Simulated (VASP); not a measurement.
# Run report: C, geometry relaxation (part 3 of 3)

The same run, continued: C (P6₃/mmc, 4 atoms in the cell); Kohn-Sham DFT of a periodic cell, LDA, VASP PAW LDA potentials, recommended, no spin polarisation (VASP 6.6.1); cutoff 350 eV, 9×9×2 k-mesh, Gaussian smearing of 0.02 eV. The structure derives from a Materials Project entry.

Geometry of the input (Å; fractional positions):
```
2.4423  0.0000  -0.0000
-1.2212  2.1151  -0.0000
0.0000  0.0000  6.4641
C  1.0000  0.0000  0.2500
C  0.0000  0.0000  0.7500
C  0.3333  0.6667  0.2500
C  0.6667  0.3333  0.7500
```

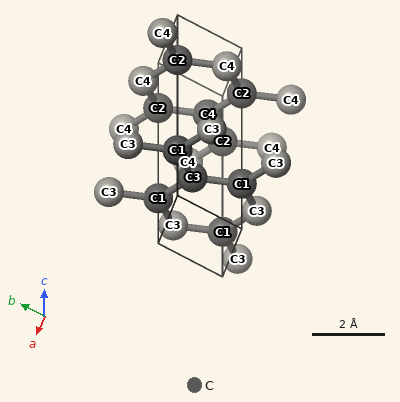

**Figure 1.** The geometry at step 9, counting from 0 (ball-and-stick view of the cell of the calculation, seen at an oblique angle; neighbours outside the cell are drawn fainter; atoms are numbered from 1 in the order of the input).

**Parts of OUTCAR, continued**
```
  FREE ENERGIE OF THE ION-ELECTRON SYSTEM (eV)
  ---------------------------------------------------
  free  energy   TOTEN  =       -40.5720116517 eV

  energy  without entropy=      -40.5717314016  energy(sigma->0) =      -40.57187153

--------------------------------------- Ionic step       18  -------------------------------------------

 number of electron      16.0000001 magnetization

------------------------ aborting loop because EDIFF is reached ----------------------------------------

  FORCE on cell =-STRESS in cart. coord.  units (eV):
  Direction    XX          YY          ZZ          XY          YZ          ZX
  --------------------------------------------------------------------------------------
  -------------------------------------------------------------------------------------
  Total       -0.0135089     -0.0135089      0.0050464     -0.0000000     -0.0000000     -0.0000000
  in kB       -0.6910727     -0.6910727      0.2581600     -0.0000000     -0.0000000     -0.0000000
  external PRESSURE =      -0.3746618 kB  Pullay stress =       0.0000000 kB

 VOLUME and BASIS-vectors are now :
 -----------------------------------------------------------------------------
  energy-cutoff  :      350.00
  volume of cell :       31.32
      direct lattice vectors                 reciprocal lattice vectors
     2.438752638 -0.000000000  0.000000000     0.410045687  0.236739988  0.000000000
    -1.219376319  2.112021738  0.000000000     0.000000000  0.473479975  0.000000000
     0.000000000 -0.000000000  6.080512045    -0.000000000 -0.000000000  0.164459834

 POSITION                                       TOTAL-FORCE (eV/Angst)
 -----------------------------------------------------------------------------------
      0.00000     -0.00000      1.52013        -0.000000      0.000000     -0.000000
     -0.00000      0.00000      4.56038        -0.000000     -0.000000     -0.000000
     -0.00000      1.40801      1.52013         0.000000     -0.000000      0.000000
      1.21938      0.70401      4.56038        -0.000000      0.000000     -0.000000
 -----------------------------------------------------------------------------------
    total drift:                               -0.000000     -0.000000      0.000000

  FREE ENERGIE OF THE ION-ELECTRON SYSTEM (eV)
  ---------------------------------------------------
  free  energy   TOTEN  =       -40.5720116370 eV

  energy  without entropy=      -40.5717313842  energy(sigma->0) =      -40.57187151

--------------------------------------- Ionic step       19  -------------------------------------------

 number of electron      16.0000001 magnetization

 Free energy of the ion-electron system (eV)
  ---------------------------------------------------
  ext. energy  EPLUGINS =         0.00000000
  ---------------------------------------------------
  free energy    TOTEN  =       -40.57201222 eV

  energy without entropy =      -40.57173196  energy(sigma->0) =      -40.57187209

 E-fermi :   5.6543     XC(G=0): -11.4580

 val. band max:        5.5980847721   @ k =   0.3333   0.3333   0.0000
 cond. band min:       5.6543032820   @ k =   0.3333   0.3333   0.5000
 fundamental gap:      0.0562185099
 Fermi energy:         5.6542820486

 k-point     1 :       0.0000    0.0000    0.0000
  band No.  band energies     occupation
      1     -14.1590      2.00000
      2     -13.5168      2.00000
      3      -3.6034      2.00000
      4      -0.3748      2.00000
      5       2.7118      2.00000
      6       2.7118      2.00000
      7       2.7497      2.00000
      8       2.7497      2.00000
      9      10.5478      0.00000
     10      14.2153      0.00000
     11      14.2153      0.00000
     12      14.3469      0.00000

 k-point     2 :       0.1111    0.0000    0.0000
  band No.  band energies     occupation
      1     -13.8582      2.00000
      2     -13.2267      2.00000
      3      -3.2330      2.00000
      4      -0.0414      2.00000
      5       1.5697      2.00000
      6       1.6721      2.00000
      7       2.1046      2.00000
      8       2.1753      2.00000
      9      10.8891      0.00000
     10      14.2681      0.00000
     11      14.4759      0.00000
     12      15.4602      0.00000

 k-point     3 :       0.2222    0.0000    0.0000
  band No.  band energies     occupation
      1     -12.9614      2.00000
      2     -12.3614      2.00000
      3      -2.1349      2.00000
      4      -1.0257      2.00000
      5      -0.8213      2.00000
      6       0.8981      2.00000
      7       0.9448      2.00000
      8       1.0044      2.00000
      9      11.9218      0.00000
     10      13.4163      0.00000
     11      13.9752      0.00000
     12      14.4347      0.00000

 k-point     4 :       0.3333    0.0000    0.0000
  band No.  band energies     occupation
      1     -11.4885      2.00000
      2     -10.9404      2.00000
      3      -4.0265      2.00000
      4      -3.7207      2.00000
      5      -0.3648      2.00000
      6      -0.1564      2.00000
      7      -0.0350      2.00000
      8       2.4435      2.00000
      9      10.0048      0.00000
     10      11.5664      0.00000
     11      13.3727      0.00000
     12      13.6807      0.00000

 k-point     5 :       0.4444    0.0000    0.0000
  band No.  band energies     occupation
      1      -9.4981      2.00000
      2      -9.0269      2.00000
      3      -6.8560      2.00000
      4      -6.4792      2.00000
      5      -0.7355      2.00000
      6      -0.6084      2.00000
      7       1.8298      2.00000
      8       3.6898      2.00000
      9       7.4508      0.00000
     10       8.8988      0.00000
     11      13.1449      0.00000
     12      13.9434      0.00000

 [... the levels of 18 k-points are left out ...]

 k-point    24 :       0.3333    0.3333    0.5000
  band No.  band energies     occupation
      1      -6.7620      2.00000
      2      -6.7620      2.00000
      3      -6.7429      2.00000
      4      -6.7429      2.00000
      5      -5.1007      2.00000
      6      -5.1007      2.00000
      7       5.6543      0.99880
      8       5.6543      0.99880
      9       5.6999      0.00127
     10       5.6999      0.00127
     11      15.5500      0.00000
     12      15.5500      0.00000

------------------------ aborting loop because EDIFF is reached ----------------------------------------

  FORCE on cell =-STRESS in cart. coord.  units (eV):
  Direction    XX          YY          ZZ          XY          YZ          ZX
  --------------------------------------------------------------------------------------
  -------------------------------------------------------------------------------------
  Total       -0.0003162     -0.0003162     -0.0006206     -0.0000000     -0.0000000     -0.0000000
  in kB       -0.0161780     -0.0161780     -0.0317516     -0.0000000     -0.0000000     -0.0000000
  external PRESSURE =      -0.0213692 kB  Pullay stress =       0.0000000 kB

 VOLUME and BASIS-vectors are now :
 -----------------------------------------------------------------------------
  energy-cutoff  :      350.00
  volume of cell :       31.32
      direct lattice vectors                 reciprocal lattice vectors
     2.438644849 -0.000000000  0.000000000     0.410063811  0.236750451  0.000000000
    -1.219322425  2.111928391  0.000000000     0.000000000  0.473500903  0.000000000
     0.000000000 -0.000000000  6.080756498    -0.000000000 -0.000000000  0.164453222

 POSITION                                       TOTAL-FORCE (eV/Angst)
 -----------------------------------------------------------------------------------
      0.00000      0.00000      1.52019         0.000000      0.000000      0.000000
     -0.00000      0.00000      4.56057         0.000000     -0.000000      0.000000
     -0.00000      1.40795      1.52019        -0.000000     -0.000000      0.000000
      1.21932      0.70398      4.56057         0.000000     -0.000000     -0.000000
 -----------------------------------------------------------------------------------
    total drift:                               -0.000000      0.000000      0.000000

  FREE ENERGIE OF THE ION-ELECTRON SYSTEM (eV)
  ---------------------------------------------------
  free  energy   TOTEN  =       -40.5720122218 eV

  energy  without entropy=      -40.5717319596  energy(sigma->0) =      -40.57187209

 reached required accuracy - stopping structural energy minimisation
```

**CONTCAR**
```
C
   1.00000000000000
     2.4386448494900792   -0.0000000000001017    0.0000000000000000
    -1.2193224246952039    2.1119283907657760    0.0000000000000000
     0.0000000000000000   -0.0000000000000000    6.0807564984028737
  C
     4
Direct
     0.0000000000000000    0.0000000000000000    0.2500000000000000
     0.0000000000000000    0.0000000000000000    0.7500000000000000
     0.3333333300000021    0.6666666699999979    0.2500000000000000
     0.6666666699999979    0.3333333300000021    0.7500000000000000

  0.00000000E+00  0.00000000E+00  0.00000000E+00
  0.00000000E+00  0.00000000E+00  0.00000000E+00
  0.00000000E+00  0.00000000E+00  0.00000000E+00
  0.00000000E+00  0.00000000E+00  0.00000000E+00
```

**Trajectory as extended XYZ (Å, eV, eV/Å), 19 frames, from step=0 to step=18**
```
4
Lattice="2.4423 0.0000 0.0000 -1.2212 2.1151 0.0000 0.0000 0.0000 6.4641" Properties=species:S:1:pos:R:3:forces:R:3 step=0 energy=-40.52485
C     0.0000    0.0000    1.6160    0.0000   0.0000   0.0000
C     0.0000    0.0000    4.8480    0.0000   0.0000   0.0000
C     0.0000    1.4101    1.6160    0.0000   0.0000   0.0000
C     1.2212    0.7050    4.8480    0.0000   0.0000   0.0000
4
Lattice="2.4241 -0.0000 0.0000 -1.2120 2.0993 0.0000 0.0000 -0.0000 6.3464" Properties=species:S:1:pos:R:3:forces:R:3 step=1 energy=-40.53996
C     0.0000    0.0000    1.5866    0.0000   0.0000   0.0000
C     2.4241    0.0000    4.7598    0.0000   0.0000   0.0000
C     0.0000    1.3995    1.5866    0.0000   0.0000   0.0000
C     1.2120    0.6998    4.7598    0.0000   0.0000   0.0000
4
Lattice="2.4269 -0.0000 0.0000 -1.2135 2.1018 0.0000 0.0000 -0.0000 6.3647" Properties=species:S:1:pos:R:3:forces:R:3 step=2 energy=-40.54048
C    -1.2135    2.1018    1.5912    0.0000   0.0000   0.0000
C     0.0000    0.0000    4.7735    0.0000   0.0000   0.0000
C     0.0000    1.4012    1.5912    0.0000   0.0000   0.0000
C     1.2135    0.7006    4.7735    0.0000   0.0000   0.0000
4
Lattice="2.4295 -0.0000 0.0000 -1.2148 2.1040 0.0000 0.0000 -0.0000 6.3005" Properties=species:S:1:pos:R:3:forces:R:3 step=3 energy=-40.55288
C     0.0000    0.0000    1.5751    0.0000   0.0000   0.0000
C     2.4295    0.0000    4.7254    0.0000   0.0000   0.0000
C     0.0000    1.4027    1.5751    0.0000   0.0000   0.0000
C     1.2148    0.7013    4.7254    0.0000   0.0000   0.0000
4
Lattice="2.4370 -0.0000 0.0000 -1.2185 2.1105 0.0000 0.0000 -0.0000 6.1157" Properties=species:S:1:pos:R:3:forces:R:3 step=4 energy=-40.57148
C     0.0000    0.0000    1.5289    0.0000   0.0000   0.0000
C     0.0000    0.0000    4.5868    0.0000   0.0000   0.0000
C     0.0000    1.4070    1.5289    0.0000   0.0000   0.0000
C     1.2185    0.7035    4.5868    0.0000   0.0000   0.0000
4
Lattice="2.4385 -0.0000 0.0000 -1.2192 2.1118 0.0000 0.0000 -0.0000 6.0785" Properties=species:S:1:pos:R:3:forces:R:3 step=5 energy=-40.57201
C     0.0000    0.0000    1.5196    0.0000   0.0000   0.0000
C     2.4385    0.0000    4.5589    0.0000   0.0000   0.0000
C     0.0000    1.4078    1.5196    0.0000   0.0000   0.0000
C     1.2192    0.7039    4.5589    0.0000   0.0000   0.0000
4
Lattice="2.4382 -0.0000 0.0000 -1.2191 2.1116 0.0000 0.0000 -0.0000 6.0842" Properties=species:S:1:pos:R:3:forces:R:3 step=6 energy=-40.57200
C     0.0000    0.0000    1.5211    0.0000   0.0000   0.0000
C     0.0000    0.0000    4.5632    0.0000   0.0000   0.0000
C     0.0000    1.4077    1.5211    0.0000   0.0000   0.0000
C     1.2191    0.7039    4.5632    0.0000   0.0000   0.0000
4
Lattice="2.4387 -0.0000 0.0000 -1.2193 2.1120 0.0000 0.0000 -0.0000 6.0869" Properties=species:S:1:pos:R:3:forces:R:3 step=7 energy=-40.57200
C     0.0000    0.0000    1.5217    0.0000   0.0000   0.0000
C     0.0000    0.0000    4.5652    0.0000   0.0000   0.0000
C     0.0000    1.4080    1.5217    0.0000   0.0000   0.0000
C     1.2193    0.7040    4.5652    0.0000   0.0000   0.0000
4
Lattice="2.4385 -0.0000 0.0000 -1.2192 2.1118 0.0000 0.0000 -0.0000 6.0856" Properties=species:S:1:pos:R:3:forces:R:3 step=8 energy=-40.57200
C     0.0000    0.0000    1.5214    0.0000   0.0000   0.0000
C     0.0000    0.0000    4.5642    0.0000   0.0000   0.0000
C     0.0000    1.4078    1.5214    0.0000   0.0000   0.0000
C     1.2192    0.7039    4.5642    0.0000   0.0000   0.0000
4
Lattice="2.4386 -0.0000 0.0000 -1.2193 2.1119 0.0000 0.0000 -0.0000 6.0845" Properties=species:S:1:pos:R:3:forces:R:3 step=9 energy=-40.57201
C     0.0000    0.0000    1.5211    0.0000   0.0000   0.0000
C     0.0000    0.0000    4.5634    0.0000   0.0000   0.0000
C     0.0000    1.4079    1.5211    0.0000   0.0000   0.0000
C     1.2193    0.7040    4.5634    0.0000   0.0000   0.0000
4
Lattice="2.4388 -0.0000 0.0000 -1.2194 2.1121 0.0000 0.0000 -0.0000 6.0829" Properties=species:S:1:pos:R:3:forces:R:3 step=10 energy=-40.57201
C    -1.2194    2.1121    1.5207    0.0000   0.0000   0.0000
C     2.4388    0.0000    4.5622    0.0000   0.0000   0.0000
C     0.0000    1.4080    1.5207    0.0000   0.0000   0.0000
C     1.2194    0.7040    4.5622    0.0000   0.0000   0.0000
4
Lattice="2.4388 -0.0000 0.0000 -1.2194 2.1121 0.0000 0.0000 -0.0000 6.0819" Properties=species:S:1:pos:R:3:forces:R:3 step=11 energy=-40.57201
C     0.0000    0.0000    1.5205    0.0000   0.0000   0.0000
C     0.0000    0.0000    4.5614    0.0000   0.0000   0.0000
C     0.0000    1.4080    1.5205    0.0000   0.0000   0.0000
C     1.2194    0.7040    4.5614    0.0000   0.0000   0.0000
4
Lattice="2.4388 -0.0000 0.0000 -1.2194 2.1120 0.0000 0.0000 -0.0000 6.0812" Properties=species:S:1:pos:R:3:forces:R:3 step=12 energy=-40.57201
C    -1.2194    2.1120    1.5203    0.0000   0.0000   0.0000
C     2.4388    0.0000    4.5609    0.0000   0.0000   0.0000
C     0.0000    1.4080    1.5203    0.0000   0.0000   0.0000
C     1.2194    0.7040    4.5609    0.0000   0.0000   0.0000
4
Lattice="2.4387 -0.0000 0.0000 -1.2194 2.1120 0.0000 0.0000 -0.0000 6.0797" Properties=species:S:1:pos:R:3:forces:R:3 step=13 energy=-40.57201
C     0.0000    0.0000    1.5199    0.0000   0.0000   0.0000
C     0.0000    0.0000    4.5597    0.0000   0.0000   0.0000
C     0.0000    1.4080    1.5199    0.0000   0.0000   0.0000
C     1.2194    0.7040    4.5597    0.0000   0.0000   0.0000
4
Lattice="2.4388 -0.0000 0.0000 -1.2194 2.1120 0.0000 0.0000 -0.0000 6.0806" Properties=species:S:1:pos:R:3:forces:R:3 step=14 energy=-40.57201
C     0.0000    0.0000    1.5201    0.0000   0.0000   0.0000
C     0.0000    0.0000    4.5604    0.0000   0.0000   0.0000
C     0.0000    1.4080    1.5201    0.0000   0.0000   0.0000
C     1.2194    0.7040    4.5604    0.0000   0.0000   0.0000
4
Lattice="2.4387 -0.0000 0.0000 -1.2194 2.1120 0.0000 0.0000 -0.0000 6.0802" Properties=species:S:1:pos:R:3:forces:R:3 step=15 energy=-40.57201
C     0.0000    0.0000    1.5200    0.0000   0.0000   0.0000
C     0.0000    0.0000    4.5601    0.0000   0.0000   0.0000
C     0.0000    1.4080    1.5200    0.0000   0.0000   0.0000
C     1.2194    0.7040    4.5601    0.0000   0.0000   0.0000
4
Lattice="2.4387 -0.0000 0.0000 -1.2194 2.1120 0.0000 0.0000 -0.0000 6.0804" Properties=species:S:1:pos:R:3:forces:R:3 step=16 energy=-40.57201
C     0.0000    0.0000    1.5201    0.0000   0.0000   0.0000
C     0.0000    0.0000    4.5603    0.0000   0.0000   0.0000
C     0.0000    1.4080    1.5201    0.0000   0.0000   0.0000
C     1.2194    0.7040    4.5603    0.0000   0.0000   0.0000
4
Lattice="2.4388 -0.0000 0.0000 -1.2194 2.1120 0.0000 0.0000 -0.0000 6.0805" Properties=species:S:1:pos:R:3:forces:R:3 step=17 energy=-40.57201
C     0.0000    0.0000    1.5201    0.0000   0.0000   0.0000
C     0.0000    0.0000    4.5604    0.0000   0.0000   0.0000
C     0.0000    1.4080    1.5201    0.0000   0.0000   0.0000
C     1.2194    0.7040    4.5604    0.0000   0.0000   0.0000
4
Lattice="2.4386 -0.0000 0.0000 -1.2193 2.1119 0.0000 0.0000 -0.0000 6.0808" Properties=species:S:1:pos:R:3:forces:R:3 step=18 energy=-40.57201
C     0.0000    0.0000    1.5202    0.0000   0.0000   0.0000
C     0.0000    0.0000    4.5606    0.0000   0.0000   0.0000
C     0.0000    1.4080    1.5202    0.0000   0.0000   0.0000
C     1.2193    0.7040    4.5606    0.0000   0.0000   0.0000
```

**Summary**

```csv
quantity,value
outcome,converged
space group (tolerance 0.01 Å),P6₃/mmc (194)
electrons treated,16
free energy,−40.5720 eV
Fermi energy,5.654 eV
gap on the k-point mesh,none (metallic)
pressure,0.00 GPa
final volume,31.32 Å³
largest force (length of the vector) at the end,under 0.001 eV/Å
final cell,"a = 2.439 Å, b = 2.439 Å, c = 6.081 Å, α = 90.00°, β = 90.00°, γ = 120.00°"
hardware,"1 thread of Intel Xeon (Granite Rapids), 64 GiB of memory available, shared host"
wall time,15 s
peak memory,0.11 GiB
```

**Remarks**

The k-point mesh may be coarse for a cell of this size, so the results may not be converged. The volume changed by more than 5 % on the plane waves of the start, so the result carries a basis error; a second relaxation from the end is advised.

A second look at the settings:

There is a fault in the input of the VASP run above. ENCUT = 350 eV lies below the default cutoff (ENMAX) of the C potential. An incomplete basis shows most in the stress, where it acts as a false pressure (Pulay stress), and so also in a relaxed cell. The usual choice for stresses is about 1.3 times the largest ENMAX.

The run was repeated with this line in the INCAR, and nothing else changed:

```
ENCUT = 520
```

|  | first run | second run |
| --- | --- | --- |
| relaxed volume per atom (Å³) | 7.83 | 8.57 |
| relaxed length of the first cell vector (Å) | 2.439 | 2.448 |
| relaxed length of the third cell vector (Å) | 6.081 | 6.605 |

With the change the relaxed volume per atom grows by 0.74 Å³ (9.5 %). As far as this setting goes, the second run's values are the better ones. The other settings and the input cell are as before, and weren't tested.

Both runs used VASP 6.6.1, the later one in a build with local bug fixes that don't change this comparison. The second took 13 s on one core of an Intel Xeon 6975P-C, on a shared host.

The calculation was launched with:

```sh
cat potpaw_LDA.64/C/POTCAR > POTCAR
mpirun -np 1 vasp_std > vasp.out
```
